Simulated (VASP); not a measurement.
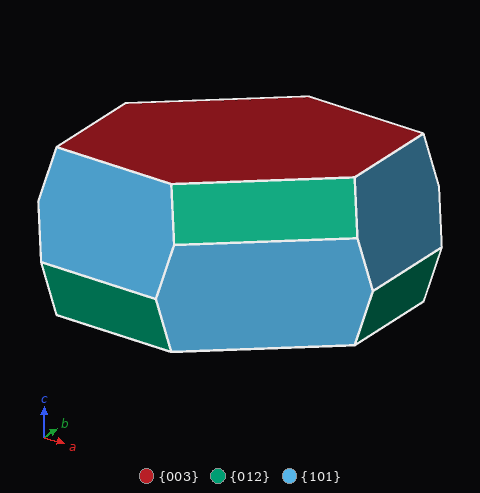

Ga2AsN, space group R3m (No. 160), a = 3.475 Å, b = 3.475 Å, c = 17.713 Å, α = 90.00°, β = 90.00°, γ = 120.00°. Crystal habit computed by the BFDH rule (growth rate of a face proportional to 1/d, systematic absences taken into account). This is a geometric estimate, not an energy calculation. Origin: coordinates from a relaxation with VASP Kohn-Sham DFT of a periodic cell, LDA, VASP PAW LDA potentials, recommended in VASP 6.6.1; the starting structure was generated, so it need not be a known form of this composition. Forms under 0.4 % of the area are left out. Forms are taken in the Laue class: a face and its opposite count as one form.

Q: How many faces does the whole crystal have, by form?

A: 14 faces: 2 of {003}, 6 of {101} and 6 of {012}.

Q: Why is the form written {003} rather than {001}?

A: The reflection 001 is extinguished by the lattice centring of R3m: equivalent layers repeat every d/3 = 5.904 Å, and the rule uses that shorter spacing.

Q: List the forms with their spacings and shares.

A:
| form | faces | d (Å) | share of area (%) |
| --- | --- | --- | --- |
| {003} | 2 | 5.904 | 45.9 |
| {101} | 6 | 2.967 | 36.6 |
| {012} | 6 | 2.849 | 17.5 |

The LDA cell relaxation behind this (4 atoms in its input) took 40 s of wall time on one MPI rank of Intel Xeon 6975P-C (Granite Rapids). Launch command: `mpirun -np 1 vasp_std > vasp.out`. The host was shared, so the time is rough.

Checking the settings:

A setting needs another look in the VASP run above. ENCUT = 300 eV lies below the default cutoff (ENMAX) of the N potential. An incomplete basis shows most in the stress, where it acts as a false pressure (Pulay stress), and so also in a relaxed cell. The usual choice for stresses is about 1.3 times the largest ENMAX.

The run was repeated with this line in the INCAR, all else as before:

```
ENCUT = 520
```

|  | first run | second run |
| --- | --- | --- |
| relaxed volume per atom (Å³) | 15.44 | 16.17 |
| relaxed length of the first cell vector (Å) | 3.475 | 3.526 |
| relaxed length of the third cell vector (Å) | 6.236 | 6.342 |

With the change the relaxed volume per atom grows by 0.73 Å³ (4.7 %). As far as this setting goes, the second run's values are the better ones. The other settings and the input cell are as before, and weren't tested.

Both runs used VASP 6.6.1, the later one in a build with local bug fixes that don't change this comparison. The second took 104 s on one core of an Intel Xeon 6975P-C, on a shared host.
